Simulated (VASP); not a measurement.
# BAs: Born-charge calculation (part 2 of 2)

Continued. System: BAs (F-43m, 2 atoms in the cell). Method: Kohn-Sham DFT of a periodic cell, PBE, VASP PAW PBE potentials, recommended, no spin polarisation (VASP 6.6.1); cutoff 200 eV, 12×12×12 k-mesh, Gaussian smearing of 0.02 eV. The structure derives from an entry of the Crystallography Open Database.

Geometry of the input (Å; fractional positions):
```
-0.0000  2.3762  2.3762
2.3762  -0.0000  2.3762
2.3762  2.3762  0.0000
B  0.0000  0.0000  0.0000
As 0.2500  0.2500  0.2500
```

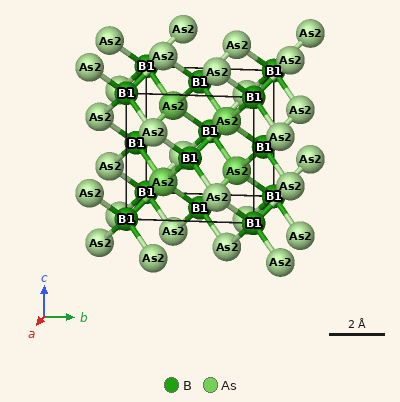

Figure 1. The structure as given in the input (ball-and-stick view of the cell 4 times as large as that of the calculation, set on its symmetry axes, seen at an oblique angle; neighbours outside the cell are drawn fainter; atoms are numbered from 1 in the order of the input). An atom can appear more than once, as a periodic image.

Parts of OUTCAR, continued
```
 k-point     4 :       0.2500    0.0000    0.0000
  band No.  band energies     occupation
      1      -8.2328      2.00000
      2       1.3269      2.00000
      3       5.1918      2.00000
      4       5.1918      2.00000
      5       9.4393      0.00000
      6      11.0398      0.00000
      7      11.0398      0.00000
      8      14.3954      0.00000

 k-point     5 :       0.3333    0.0000    0.0000
  band No.  band energies     occupation
      1      -7.5013      2.00000
      2      -0.5107      2.00000
      3       4.8213      2.00000
      4       4.8213      2.00000
      5       9.2270      0.00000
      6      11.2155      0.00000
      7      11.2155      0.00000
      8      15.1256      0.00000

 [... the levels of 18 k-points are left out ...]

 k-point    24 :      -0.4167    0.1667    0.0000
  band No.  band energies     occupation
      1      -6.0076      2.00000
      2      -2.2082      2.00000
      3       2.3268      2.00000
      4       3.9728      2.00000
      5       9.5895      0.00000
      6      11.9410      0.00000
      7      12.4416      0.00000
      8      15.7078      0.00000

 [... further k-points ...]

  FORCE on cell =-STRESS in cart. coord.  units (eV):
  Direction    XX          YY          ZZ          XY          YZ          ZX
  --------------------------------------------------------------------------------------
  -------------------------------------------------------------------------------------
  Total        0.0016453      0.0016453      0.0016453     -0.0000000      0.0000000      0.0000000
  in kB        0.0982324      0.0982324      0.0982324     -0.0000000      0.0000000      0.0000000
  external PRESSURE =       0.0982324 kB  Pullay stress =       0.0000000 kB

 VOLUME and BASIS-vectors are now :
 -----------------------------------------------------------------------------
  energy-cutoff  :      200.00
  volume of cell :       26.83
      direct lattice vectors                 reciprocal lattice vectors
     0.000000000  2.376226467  2.376226467    -0.210417655  0.210417655  0.210417655
     2.376226467  0.000000000  2.376226467     0.210417655 -0.210417655  0.210417655
     2.376226467  2.376226467  0.000000000     0.210417655  0.210417655 -0.210417655

 POSITION                                       TOTAL-FORCE (eV/Angst)
 -----------------------------------------------------------------------------------
      0.00000      0.00000      0.00000        -0.000000     -0.000000     -0.000000
      1.18811      1.18811      1.18811         0.000000      0.000000      0.000000
 -----------------------------------------------------------------------------------
    total drift:                                0.000000      0.000000     -0.000000

  FREE ENERGIE OF THE ION-ELECTRON SYSTEM (eV)
  ---------------------------------------------------
  free  energy   TOTEN  =       -11.1839637391 eV

  energy  without entropy=      -11.1839637391  energy(sigma->0) =      -11.18396374

 HEAD OF MICROSCOPIC STATIC DIELECTRIC TENSOR (INDEPENDENT PARTICLE, excluding Hartree and local field effects)
 ------------------------------------------------------
          10.170693     0.000000    -0.000000
           0.000000    10.170693     0.000000
          -0.000000     0.000000    10.170693
 ------------------------------------------------------

 Free energy of the ion-electron system (eV)
  ---------------------------------------------------
  ---------------------------------------------------
  free energy    TOTEN  =        -0.70902721 eV

  energy without entropy =       -0.70902721

------------------------ aborting loop because EDIFF is reached ----------------------------------------

--------------------------------------- Ionic step        2  -------------------------------------------

------------------------ aborting loop because EDIFF is reached ----------------------------------------

--------------------------------------- Ionic step        3  -------------------------------------------

------------------------ aborting loop because EDIFF is reached ----------------------------------------

 PIEZOELECTRIC TENSOR FIELD DIRECTION 3  (e Angst)
 -----------------------------------------------------------------------------
    -0.00049  0.08736  0.00000           ( -0.00000  0.09645  0.00000)
     0.08736 -0.00049  0.00000           (  0.09645 -0.00000  0.00000)
     0.00000  0.00000  0.00020           (  0.00000  0.00000 -0.00000)

 PIEZOELECTRIC TENSOR FIELD DIRECTION 3  (C/m^2)
 -----------------------------------------------------------------------------
    -0.00029  0.05216  0.00000
     0.05216 -0.00029  0.00000
     0.00000  0.00000  0.00012

--------------------------------------- Ionic step        4  -------------------------------------------

------------------------ aborting loop because EDIFF is reached ----------------------------------------

[... ionic steps 5 to 6 ...]

--------------------------------------- Ionic step        7  -------------------------------------------

 Free energy of the ion-electron system (eV)
  ---------------------------------------------------
  ---------------------------------------------------
  free energy    TOTEN  =        -0.03641332 eV

  energy without entropy =       -0.03641332

------------------------ aborting loop because EDIFF is reached ----------------------------------------

 INTERNAL STRAIN TENSOR  FOR ION    2  DIRECTION 1   (eV/Angst):
 -----------------------------------------------------------------------------
     0.00500  0.00000  0.00000
     0.00000 -0.00058 -8.34566
     0.00000 -8.34566 -0.00058

 MACROSCOPIC STATIC DIELECTRIC TENSOR (including local field effects in DFT)
 ------------------------------------------------------
           9.870139     0.000000     0.000000
           0.000000     9.870139     0.000000
           0.000000    -0.000000     9.870139
 ------------------------------------------------------

 PIEZOELECTRIC TENSOR (including local field effects)  for field in x, y, z        (e  Angst)
          XX          YY          ZZ          XY          YZ          ZX
  --------------------------------------------------------------------------------
  x     0.00000    -0.00000    -0.00000     0.00000     0.08349     0.00000
  y    -0.00000    -0.00000     0.00000     0.00000     0.00000     0.08349
  z    -0.00000     0.00000     0.00000     0.08349     0.00000     0.00000

 PIEZOELECTRIC TENSOR (including local field effects)  for field in x, y, z        (C/m^2)
          XX          YY          ZZ          XY          YZ          ZX
  --------------------------------------------------------------------------------
  x     0.00000    -0.00000    -0.00000     0.00000     0.04985     0.00000
  y    -0.00000    -0.00000     0.00000     0.00000     0.00000     0.04985
  z    -0.00000     0.00000     0.00000     0.04985     0.00000     0.00000

 BORN EFFECTIVE CHARGES (including local field effects) (in |e|, cummulative output)
 ---------------------------------------------------------------------------------
 ion    1
    1    -0.51305     0.00000     0.00000
    2    -0.00000    -0.51305    -0.00000
    3    -0.00000    -0.00000    -0.51305
 ion    2
    1     0.51305     0.00000    -0.00000
    2     0.00000     0.51305     0.00000
    3     0.00000     0.00000     0.51305

 INTERNAL STRAIN TENSOR FOR ION    2 for displacements in x,y,z  (eV/Angst):
          X           Y           Z          XY          YZ          ZX
  --------------------------------------------------------------------------------
  x     0.00000    -0.00000    -0.00000     0.00000    -8.34566     0.00000
  y     0.00000    -0.00000     0.00000     0.00000     0.00000    -8.34566
  z    -0.00000    -0.00000     0.00000    -8.34566     0.00000     0.00000

 SECOND DERIVATIVES (NOT SYMMETRIZED)
 ------------------------------------
               1X          1Y          1Z          2X          2Y          2Z
  1X   -17.448542    0.000000    0.000000   17.448542    0.000000    0.000000
  1Y     0.000000  -17.448542    0.000000    0.000000   17.448542    0.000000
  1Z     0.000000    0.000000  -17.448542    0.000000    0.000000   17.448542
  2X    17.440982    0.000000    0.000000  -17.440982    0.000000    0.000000
  2Y     0.000000   17.440982    0.000000    0.000000  -17.440982    0.000000
  2Z     0.000000    0.000000   17.440982    0.000000    0.000000  -17.440982

 Eigenvectors and eigenvalues of the dynamical matrix
 ----------------------------------------------------

   1 f  =   21.244907 THz   133.485686 2PiTHz  708.653811 cm-1    87.861835 meV
             X         Y         Z           dx          dy          dz
      0.000000  0.000000  0.000000     0.000000    0.934851    0.000000
      1.188113  1.188113  1.188113     0.000000   -0.355040    0.000000

   2 f  =   21.244907 THz   133.485686 2PiTHz  708.653811 cm-1    87.861835 meV
             X         Y         Z           dx          dy          dz
      0.000000  0.000000  0.000000     0.934851    0.000000    0.000000
      1.188113  1.188113  1.188113    -0.355040    0.000000    0.000000

   3 f  =   21.244907 THz   133.485686 2PiTHz  708.653811 cm-1    87.861835 meV
             X         Y         Z           dx          dy          dz
      0.000000  0.000000  0.000000     0.000000    0.000000    0.934851
      1.188113  1.188113  1.188113     0.000000    0.000000   -0.355040

   4 f/i=    0.001528 THz     0.009600 2PiTHz    0.050964 cm-1     0.006319 meV
             X         Y         Z           dx          dy          dz
      0.000000  0.000000  0.000000     0.000000   -0.355040    0.000000
      1.188113  1.188113  1.188113     0.000000   -0.934851    0.000000

   5 f/i=    0.001528 THz     0.009600 2PiTHz    0.050964 cm-1     0.006319 meV
             X         Y         Z           dx          dy          dz
      0.000000  0.000000  0.000000    -0.355040    0.000000    0.000000
      1.188113  1.188113  1.188113    -0.934851    0.000000    0.000000

   6 f/i=    0.001528 THz     0.009600 2PiTHz    0.050964 cm-1     0.006319 meV
             X         Y         Z           dx          dy          dz
      0.000000  0.000000  0.000000     0.000000    0.000000   -0.355040
      1.188113  1.188113  1.188113     0.000000    0.000000   -0.934851

--------------------------------------------------------------------------------------------------------

 MACROSCOPIC STATIC DIELECTRIC TENSOR IONIC CONTRIBUTION
 ------------------------------------------------------
           0.101748     0.000000    -0.000000
           0.000000     0.101748     0.000000
          -0.000000     0.000000     0.101748
 ------------------------------------------------------

 ELASTIC MODULI CONTR FROM IONIC RELAXATION (kBar)
 Direction    XX          YY          ZZ          XY          YZ          ZX
 --------------------------------------------------------------------------------
 XX          -0.0000      0.0000      0.0000     -0.0000      0.0000      0.0000
 YY           0.0000     -0.0000      0.0000     -0.0000     -0.0000     -0.0000
 ZZ           0.0000      0.0000     -0.0000      0.0000     -0.0000      0.0000
 XY          -0.0000     -0.0000      0.0000   -248.5621      0.0000      0.0000
 YZ           0.0000     -0.0000     -0.0000      0.0000   -248.5621      0.0000
 ZX           0.0000     -0.0000      0.0000      0.0000      0.0000   -248.5621
 --------------------------------------------------------------------------------

 PIEZOELECTRIC TENSOR IONIC CONTR  for field in x, y, z        (C/m^2)
          XX          YY          ZZ          XY          YZ          ZX
  --------------------------------------------------------------------------------
  x     0.00000    -0.00000    -0.00000     0.00000    -0.14964     0.00000
  y     0.00000    -0.00000     0.00000    -0.00000    -0.00000    -0.14964
  z    -0.00000    -0.00000     0.00000    -0.14964    -0.00000    -0.00000
```

CONTCAR
```
BAs
   1.00000000000000
     0.0000000000000000    2.3762264672000000    2.3762264672000000
     2.3762264672000000    0.0000000000000000    2.3762264672000000
     2.3762264672000000    2.3762264672000000    0.0000000000000000
  B               As
     1     1
Direct
     0.0000000000000000    0.0000000000000000    0.0000000000000000
     0.2500000000000000    0.2500000000000000    0.2500000000000000

  0.00000000E+00  0.00000000E+00  0.00000000E+00
  0.00000000E+00  0.00000000E+00  0.00000000E+00
```

Summary

- outcome: converged
- space group (tolerance 0.01 Å): F-43m (216)
- electrons treated: 8
- gap on the k-point mesh: 1.11 eV
- ε∞ (xx, yy, zz): 9.87, 9.87, 9.87
- wall time: 36 s
- peak memory: 0.16 GiB

Hardware: one MPI rank of Intel Xeon 6975P-C (Granite Rapids). The host was shared with other jobs.

Checking the settings:

There is a fault in the input of the VASP run above. ENCUT = 200 eV lies below the default cutoff (ENMAX) of the B potential. An incomplete basis shows most in the stress, where it acts as a false pressure (Pulay stress), and so also in a relaxed cell. The usual choice for stresses is about 1.3 times the largest ENMAX.

The run was repeated with this line in the INCAR, all else as before:

```
ENCUT = 420
```

|  | first run | second run |
| --- | --- | --- |
| gap on the k mesh (eV) | 1.11 | 1.17 |
| electronic dielectric constant, mean of the diagonal | 9.87 | 9.73 |
| largest Born charge in size, mean of the diagonal (e) | 0.51 | 0.58 |
| lowest mode of the calculated cell (cm⁻¹) | 0 | 0 |
| highest mode of the calculated cell (cm⁻¹) | 709 | 707 |

With the change the largest Born charge rises by 0.07 e and the dielectric constant falls by 0.14 (1.4 %). As far as this setting goes, the second run's values are the better ones. The other settings and the input cell are as before, and weren't tested.

Both runs used VASP 6.6.1, the later one in a build with local bug fixes that don't change this comparison. The second took 208 s on one core of an Intel Xeon Platinum 8375C, on a shared host.

The calculation was launched with:

```sh
cat potpaw_PBE.64/B/POTCAR potpaw_PBE.64/As/POTCAR > POTCAR
mpirun -np 1 vasp_std > vasp.out
```
